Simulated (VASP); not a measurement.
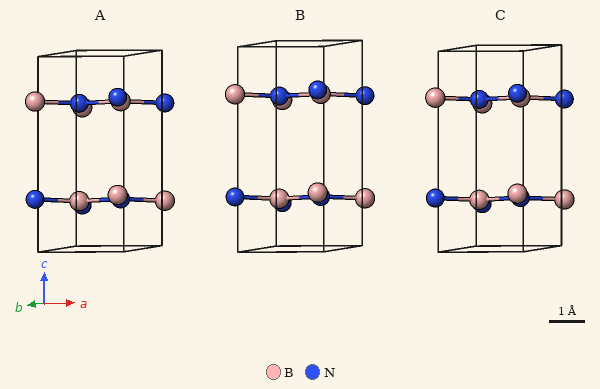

3 geometries from one relaxation of solid BN (set up in P6_3/mmc), in shuffled order. Style: ball-and-stick. Shown: the cell of the calculation, from a free direction.

The run lets cell and atoms move.

These are results of Kohn-Sham DFT of a periodic cell, PBE with D3(BJ), VASP PAW PBE potentials, recommended in VASP 6.6.1, not measurements. (plane-wave cutoff 350 eV; k-point mesh 15 × 15 × 6; occupations gaussian; smearing width 0.02 eV; no spin polarisation)

### Put them in the order of the run, from the start to the converged end.

B, C, A. They are steps 0, 2, 7, at +10.8 meV per atom, +4.9 meV per atom relative to the last. No atom moves by more than 0.005 Å relative to the cell. The drawn cell changes as follows: a = b 2.489 → 2.487 Å (−0.1 %), c 5.974 → 5.691 Å (−4.7 %); the volume changes by −4.9 %. The space group stays P6_3/mmc (No. 194). After 7 geometry steps the energy has fallen by 10.8 meV per atom. All forces vanish by symmetry, so only the cell relaxes. Pressure: −4.75 GPa at the start and 0.03 GPa at the end.

The PBE+D3(BJ) cell relaxation behind this (4 atoms in its input) needed 31 s of wall time on 4 MPI ranks of Intel Xeon Platinum 8259CL (Skylake/Cascade Lake). The command was `mpirun -np 4 vasp_std > vasp.out`. The host was shared with other jobs, which can slow a run.

Refining the calculation:

A setting needs another look in the VASP run above. ENCUT = 350 eV lies below the default cutoff (ENMAX) of the N potential. An incomplete basis shows most in the stress, where it acts as a false pressure (Pulay stress), and so also in a relaxed cell. The usual choice for stresses is about 1.3 times the largest ENMAX.

The run was repeated with this line in the INCAR, and nothing else changed:

```
ENCUT = 520
```

|  | first run | second run |
| --- | --- | --- |
| relaxed volume per atom (Å³) | 7.62 | 8.78 |
| relaxed length of the first cell vector (Å) | 2.487 | 2.507 |
| relaxed length of the third cell vector (Å) | 5.691 | 6.457 |
| gap on the k mesh (eV) | 4.07 | 4.23 |

With the change the relaxed volume per atom grows by 1.16 Å³ (15 %) and the gap rises by 0.16 eV. As far as this setting goes, the second run's values are the better ones. But the second run ends far from its input cell, whose plane waves it kept, so it should be relaxed again from there. The other settings and the input cell are as before, and weren't tested. The table's cell vectors are those of the input file, which needn't be the axes named or drawn above.

Both runs used VASP 6.6.1, the later one in a build with local bug fixes that don't change this comparison. The second took 89 s on one core of an Intel Xeon 6975P-C, on a shared host.
